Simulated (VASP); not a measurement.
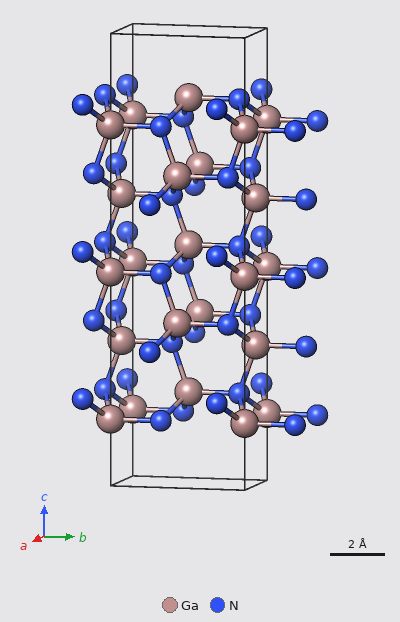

Fig. 1: The structure as given in the input (ball-and-stick view of the cell of the calculation, seen slightly off an axis; bonded neighbours outside the cell are drawn too). An atom can appear more than once, as a periodic image. Near neighbours in the periodic cell (some may lie outside the picture): Ga has 3 N at 1.94 to 1.95 Å; Ga has 4 N at 1.94 to 1.95 Å; N has 3 Ga at 1.94 to 1.95 Å; N has 4 Ga at 1.94 to 1.95 Å.

Workfunction calculation of GaN (part 1 of 3)

- system: GaN (slab, 20 atoms in the cell)
- method: Kohn-Sham DFT of a periodic cell, PBEsol, VASP PAW PBE potentials, recommended, no spin polarisation (VASP 6.6.1)

The structure derives from an entry of the Crystallography Open Database.

### INCAR
```
  ALGO = Normal
  DIPOL = 0.5 0.5 0.500
  EDIFF = 1E-6
  ENCUT = 520
  GGA = PS
  IDIPOL = 3
  ISIF = 2
  ISMEAR = 0
  KPAR = 8
  LASPH = T
  LCHARG = T
  LDIPOL = T
  LREAL = F
  LVACPOTAV = T
  LVHAR = T
  LWAVE = F
  NELM = 80
  PREC = Accurate
  SIGMA = 0.05
```

### KPOINTS
```
k-points
0
Gamma
  8 6 1
```

### POSCAR
```
GaN
1.0
    3.1800000000      0.0000000000      0.0000000000
    0.0000000000      5.1660000000      0.0000000000
    0.0000000000      0.0000000000     16.9338300624
Ga N
10 10
Direct
    0.0000000000      0.0000000000      0.1476334645
    0.4999999999      0.5000000000      0.2018437007
    0.5000000000      0.0000000000      0.3102641731
    0.9999999999      0.5000000000      0.3644744095
    0.0000000000      0.0000000000      0.4728948819
    0.4999999999      0.5000000000      0.5271051181
    0.5000000000      0.0000000000      0.6355255905
    0.9999999999      0.5000000000      0.6897358269
    1.0000000000      0.0000000000      0.7981562993
    0.4999999999      0.5000000000      0.8523665355
    0.0000000000      0.3750000000      0.1476334645
    0.4999999999      0.8750000000      0.2018437007
    0.5000000000      0.3750000000      0.3102641731
    0.9999999999      0.8750000000      0.3644744095
    0.0000000000      0.3750000000      0.4728948819
    0.4999999999      0.8750000000      0.5271051181
    0.5000000000      0.3750000000      0.6355255905
    0.9999999999      0.8750000000      0.6897358269
    1.0000000000      0.3750000000      0.7981562993
    0.4999999999      0.8750000000      0.8523665355
```

Hardware: 8 threads of Intel Xeon (Emerald Rapids), 360 GiB of memory available, shared host.

Launched with:
```bash
cat potpaw_PBE.64/Ga_d/POTCAR potpaw_PBE.64/N/POTCAR > POTCAR
mpirun -np 8 vasp_std > vasp.out
```

### OSZICAR
```
N       E                     dE             d eps       ncg     rms          rms(c)
DAV:   1     0.270168972177E+04    0.27017E+04   -0.74690E+04  4780   0.294E+03
DAV:   2     0.590254849069E+03   -0.21114E+04   -0.19966E+04  4320   0.859E+02
DAV:   3    -0.588743133310E+02   -0.64913E+03   -0.61531E+03  5500   0.290E+02
DAV:   4    -0.139216461128E+03   -0.80342E+02   -0.78885E+02  4836   0.106E+02
DAV:   5    -0.147156038431E+03   -0.79396E+01   -0.78949E+01  6816   0.339E+01    0.235E+01
DAV:   6    -0.126193127282E+03    0.20963E+02   -0.74760E+01  7440   0.682E+01    0.699E+00
DAV:   7    -0.126989365214E+03   -0.79624E+00   -0.13998E+01  4936   0.146E+01    0.614E+00
DAV:   8    -0.126741326447E+03    0.24804E+00   -0.16911E+00  5904   0.158E+01    0.242E+00
DAV:   9    -0.126692992540E+03    0.48334E-01   -0.50546E-01  5288   0.776E+00    0.796E-01
DAV:  10    -0.126701335019E+03   -0.83425E-02   -0.14523E-01  5416   0.331E+00    0.572E-01
DAV:  11    -0.126701648960E+03   -0.31394E-03   -0.53080E-02  6568   0.254E+00    0.240E-01
DAV:  12    -0.126704442225E+03   -0.27933E-02   -0.15042E-02  5168   0.805E-01    0.193E-01
DAV:  13    -0.126705718745E+03   -0.12765E-02   -0.37894E-03  5480   0.744E-01    0.122E-01
DAV:  14    -0.126705698275E+03    0.20470E-04   -0.14815E-03  5344   0.600E-01    0.551E-02
DAV:  15    -0.126706001795E+03   -0.30352E-03   -0.11963E-03  7024   0.235E-01    0.175E-02
DAV:  16    -0.126706107645E+03   -0.10585E-03   -0.33841E-04  5080   0.130E-01    0.119E-02
DAV:  17    -0.126706119598E+03   -0.11953E-04   -0.31390E-05  5216   0.645E-02    0.707E-03
DAV:  18    -0.126706131030E+03   -0.11432E-04   -0.22157E-05  5192   0.379E-02    0.444E-03
DAV:  19    -0.126706132141E+03   -0.11108E-05   -0.60431E-06  4864   0.177E-02    0.373E-03
DAV:  20    -0.126706132276E+03   -0.13559E-06   -0.12371E-06  3168   0.977E-03
   1 F= -.12670613E+03 E0= -.12670613E+03  d E =-.100118E-12
```

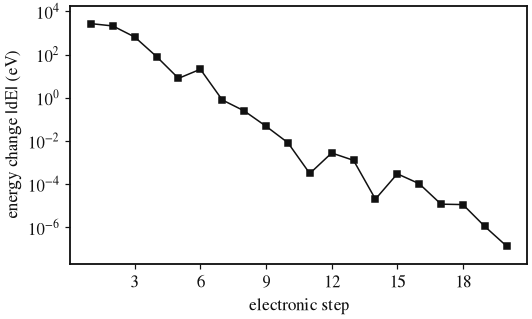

Fig. 2: Convergence of the self-consistent field: energy change |dE| against the electronic step. It takes 20 electronic steps. The density is held fixed in the first few steps, and dE rises again when its update begins.

### Parts of OUTCAR
```
EDIFF = 1E-6
   ENCUT = 520
   GGA = PS
   ISIF = 2
   ISMEAR = 0
   LASPH = T
   LREAL = F
   NELM = 80
   PREC = Accurate

 ion  position               nearest neighbor table
   1  0.000  0.000  0.148-  11 1.94  12 1.95  12 1.95
   2  0.500  0.500  0.202-  12 1.94  13 1.95  11 1.95  11 1.95
   3  0.500  0.000  0.310-  13 1.94  12 1.95  14 1.95  14 1.95
   4  1.000  0.500  0.364-  14 1.94  15 1.95  13 1.95  13 1.95
   5  0.000  0.000  0.473-  15 1.94  14 1.95  16 1.95  16 1.95
   6  0.500  0.500  0.527-  16 1.94  17 1.95  15 1.95  15 1.95
   7  0.500  0.000  0.636-  17 1.94  16 1.95  18 1.95  18 1.95
   8  1.000  0.500  0.690-  18 1.94  19 1.95  17 1.95  17 1.95
   9  0.000  0.000  0.798-  19 1.94  18 1.95  20 1.95  20 1.95
  10  0.500  0.500  0.852-  20 1.94  19 1.95  19 1.95
  11  0.000  0.375  0.148-   1 1.94   2 1.95   2 1.95
  12  0.500  0.875  0.202-   2 1.94   3 1.95   1 1.95   1 1.95
  13  0.500  0.375  0.310-   3 1.94   2 1.95   4 1.95   4 1.95
  14  1.000  0.875  0.364-   4 1.94   5 1.95   3 1.95   3 1.95
  15  0.000  0.375  0.473-   5 1.94   4 1.95   6 1.95   6 1.95
  16  0.500  0.875  0.527-   6 1.94   7 1.95   5 1.95   5 1.95
  17  0.500  0.375  0.636-   7 1.94   6 1.95   8 1.95   8 1.95
  18  1.000  0.875  0.690-   8 1.94   9 1.95   7 1.95   7 1.95
  19  0.000  0.375  0.798-   9 1.94   8 1.95  10 1.95  10 1.95
  20  0.500  0.875  0.852-  10 1.94   9 1.95   9 1.95

  LATTYP: Found a simple orthorhombic cell.
 ALAT       =     3.1800000000
 B/A-ratio  =     1.6245283019
 C/A-ratio  =     5.3251037932

  Lattice vectors:

 A1 = (   3.1800000000,   0.0000000000,   0.0000000000)
 A2 = (   0.0000000000,   5.1660000000,   0.0000000000)
 A3 = (   0.0000000000,   0.0000000000,  16.9338300624)

Analysis of symmetry for initial positions (statically):
=====================================================================
 Subroutine PRICEL returns:
 Original cell was already a primitive cell.

 Routine SETGRP: Setting up the symmetry group for a
 simple orthorhombic supercell.

 Subroutine GETGRP returns: Found  4 space group operations
 (whereof  2 operations were pure point group operations)
 out of a pool of  8 trial point group operations.

The static configuration has the point symmetry C_1h.
 The point group associated with its full space group is C_2v.

Analysis of symmetry for dynamics (positions and initial velocities):
=====================================================================
 Subroutine PRICEL returns:
 Original cell was already a primitive cell.

 Routine SETGRP: Setting up the symmetry group for a
 simple orthorhombic supercell.

 Subroutine GETGRP returns: Found  4 space group operations
 (whereof  2 operations were pure point group operations)
 out of a pool of  8 trial point group operations.

The dynamic configuration has the point symmetry C_1h.
 The point group associated with its full space group is C_2v.

 Subroutine INISYM returns: Found  4 space group operations
 (whereof  2 operations are pure point group operations),
 and found     1 'primitive' translations

----------------------------------------------------------------------------------------

                                     Primitive cell

  volume of cell :     278.1869

  direct lattice vectors                    reciprocal lattice vectors
     3.180000000  0.000000000  0.000000000     0.314465409  0.000000000  0.000000000
     0.000000000  5.166000000  0.000000000     0.000000000  0.193573364  0.000000000
     0.000000000  0.000000000 16.933830062     0.000000000  0.000000000  0.059053386

  length of vectors
     3.180000000  5.166000000 16.933830062     0.314465409  0.193573364  0.059053386

  position of ions in fractional coordinates (direct lattice)
     0.000000000  0.000000000  0.147633464
     0.500000000  0.500000000  0.201843701
     0.500000000  0.000000000  0.310264173
     1.000000000  0.500000000  0.364474409
     0.000000000  0.000000000  0.472894882
     0.500000000  0.500000000  0.527105118
     0.500000000  0.000000000  0.635525591
     1.000000000  0.500000000  0.689735827
     0.000000000  0.000000000  0.798156299
     0.500000000  0.500000000  0.852366536
     0.000000000  0.375000000  0.147633464
     0.500000000  0.875000000  0.201843701
     0.500000000  0.375000000  0.310264173
     1.000000000  0.875000000  0.364474409
     0.000000000  0.375000000  0.472894882
     0.500000000  0.875000000  0.527105118
     0.500000000  0.375000000  0.635525591
     1.000000000  0.875000000  0.689735827
     0.000000000  0.375000000  0.798156299
     0.500000000  0.875000000  0.852366536

  ion indices of the primitive-cell ions
   primitive index   ion index
                 1           1
                 2           2
                 3           3
                 4           4
                 5           5
                 6           6
                 7           7
                 8           8
                 9           9
                10          10
                11          11
                12          12
                13          13
                14          14
                15          15
                16          16
                17          17
                18          18
                19          19
                20          20

----------------------------------------------------------------------------------------

 KPOINTS: k-points

Automatic generation of k-mesh.
 Grid dimensions read from file:
 generate k-points for:    8    6    1

 Generating k-lattice:

  Cartesian coordinates                     Fractional coordinates (reciprocal lattice)
     0.039308176  0.000000000  0.000000000     0.125000000  0.000000000  0.000000000
     0.000000000  0.032262227  0.000000000     0.000000000  0.166666667  0.000000000
     0.000000000  0.000000000  0.059053386     0.000000000  0.000000000  1.000000000

  Length of vectors
     0.039308176  0.032262227  0.059053386

  Shift w.r.t. Gamma in fractional coordinates (k-lattice)
     0.000000000  0.000000000  0.000000000

 Subroutine IBZKPT returns following result:
 ===========================================

 Found     20 irreducible k-points:

 Following reciprocal coordinates:
            Coordinates               Weight
  0.000000  0.000000  0.000000      1.000000
  0.125000  0.000000  0.000000      2.000000
  0.250000  0.000000  0.000000      2.000000
  0.375000  0.000000  0.000000      2.000000
  0.500000  0.000000  0.000000      1.000000
  0.000000  0.166667  0.000000      2.000000
  0.125000  0.166667  0.000000      4.000000
  0.250000  0.166667  0.000000      4.000000
  0.375000  0.166667  0.000000      4.000000
  0.500000  0.166667  0.000000      2.000000
  0.000000  0.333333  0.000000      2.000000
  0.125000  0.333333  0.000000      4.000000
  0.250000  0.333333  0.000000      4.000000
  0.375000  0.333333  0.000000      4.000000
  0.500000  0.333333  0.000000      2.000000
  0.000000  0.500000  0.000000      1.000000
  0.125000  0.500000  0.000000      2.000000
  0.250000  0.500000  0.000000      2.000000
  0.375000  0.500000  0.000000      2.000000
  0.500000  0.500000  0.000000      1.000000
   k-points           NKPTS =     20   k-points in BZ     NKDIM =     20   number of bands    NBANDS=    108
   number of dos      NEDOS =    301   number of ions     NIONS =     20
   total plane-waves  NPLWV = 120960
   dimension x,y,z NGX =    24 NGY =   40 NGZ =  126
   dimension x,y,z NGXF=    48 NGYF=   80 NGZF=  252
   ions per type =              10  10
   NGX,Y,Z   is equivalent  to a cutoff of  12.55, 12.87, 12.37 a.u.
   NGXF,Y,Z  is equivalent  to a cutoff of  25.09, 25.74, 24.74 a.u.
 SYSTEM =  unknown system
   PREC   = accura    normal or accurate (medium, high low for compatibility)
   ISTART =      0    job   : 0-new  1-cont  2-samecut
   ICHARG =      2    charge: 1-file 2-atom 10-const
   ISPIN  =      1    spin polarized calculation?
   LNONCOLLINEAR =      F non collinear calculations
   LSORBIT =      F    spin-orbit coupling
   LASPH  =      T    aspherical Exc in radial PAW
   ENCUT  =  520.0 eV  38.22 Ry    6.18 a.u.   5.91  9.61 31.49*2*pi/ulx,y,z
   NELM   =     80;   NELMIN=  2; NELMDL= -5     # of ELM steps
   EDIFF  = 0.1E-05   stopping-criterion for ELM
   LREAL  =      F    real-space projection
   EDIFFG = 0.1E-04   stopping-criterion for IOM
   NSW    =      0    number of steps for IOM
   IBRION =     -1    ionic relax: 0-MD 1-quasi-New 2-CG
   NFREE  =      0    steps in history (QN), initial steepest desc. (CG)
   ISIF   =      2    stress and relaxation
   ISYM   =      2    0-nonsym 1-usesym 2-fastsym
   POTIM  = 0.5000    time-step for ionic-motion
   TEBEG  =    0.0;   TEEND  =   0.0 temperature during run
   PSTRESS=    0.0 pullay stress
   NELECT =     180.0000    total number of electrons
   NUPDOWN=      -1.0000    fix difference up-down
   EMIN   =  10.00;   EMAX   =-10.00  energy-range for DOS
   EFERMI =   0.00;   METHOD = LEGACY
   ISMEAR =     0;   SIGMA  =   0.05  broadening in eV -4-tet -1-fermi 0-gaus
   EFERMI_NEDOS =   21; number of points for ismear=-14 and -15
   IALGO  =     38    algorithm
   IMIX   =      4    mixing-type and parameters
     AMIX     =   0.40;   BMIX     =  1.00
     AMIX_MAG =   1.60;   BMIX_MAG =  1.00
  volume/ion in A,a.u.               =      13.91        93.86
  Fermi-wavevector in a.u.,A,eV,Ry     =   1.415968  2.675791 27.279209  2.004965
  Thomas-Fermi vector in A             =   2.537351
   LORBIT       =      0    0 simple, 1 ext, 2 COOP (PROOUT), +10 PAW based schemes
   GGA     = PS    functional components
   LHFCALC =     F    Hartree Fock is set to
   AEXX    =    0.0000 exact exchange contribution
   IVDW    =     0    specifies the selected vdW correction
   LEPSILON=     F    determine dielectric tensor
   LRPA    =     F    only Hartree local field effects (RPA)
 non-spin polarized calculation
 Gauss-broadening in eV      SIGMA  =   0.05
  energy-cutoff  :      520.00
  volume of cell :      278.19
 maximum number of plane-waves:      7544
 NGX is ok and might be reduce to    24
   NGX = 11   NGY = 19   NGZ = 63

 dipolmoment           0.000000      0.000000      0.000000 electrons x Angstroem

 number of electron     180.0000011 magnetization

 dipolmoment           0.000000      0.000000     -0.000000 electrons x Angstroem
```

Time and hardware: the VASP run behind this needed 2.9 min (wall time) on 8 MPI ranks of Intel Xeon Platinum 8559C (Emerald Rapids). The machine was shared, so the time is rough.

Refining the calculation:

The output of the VASP run above holds a warning:

```
The minimum charge density times volume of the cell along the axis
of the dipole correction is larger 1E-1, which could mean that your
workfunction is not accurate as there is no field free region in
your cell. Please consider either increasing the size of your cell
along the dipole correction (vacuum dimension) or perhaps
increasing the precision of your calculation.
```

The vacuum is too thin. The density hasn't died away where the dipole correction puts its step in the potential, so the correction isn't reliable.

The run was repeated with 8 Å more vacuum around the slab, and nothing else changed.

The warning no longer appears.

|  | first run | second run |
| --- | --- | --- |
| gap on the k mesh (eV) | 0.56 | 0.61 |
| energy per atom, σ → 0 (eV) | -6.3353 | -6.3322 |
| largest force on an atom (eV/Å) | 2.481 | 2.520 |

With the change the energy per atom rises by 0.0031 eV and the largest force rises by 0.039 eV/Å. As far as this setting goes, the second run's values are the better ones. The other settings are as before, and weren't tested. A separate warning, that VASP found no points to average the vacuum level over, does appear in the second run's output, so the level should be checked against the potential.

Both runs used VASP 6.6.1, the later one in a build with local bug fixes that don't change this comparison. The second took 63 min on one core of an Intel Xeon Platinum 8375C, on a shared host.
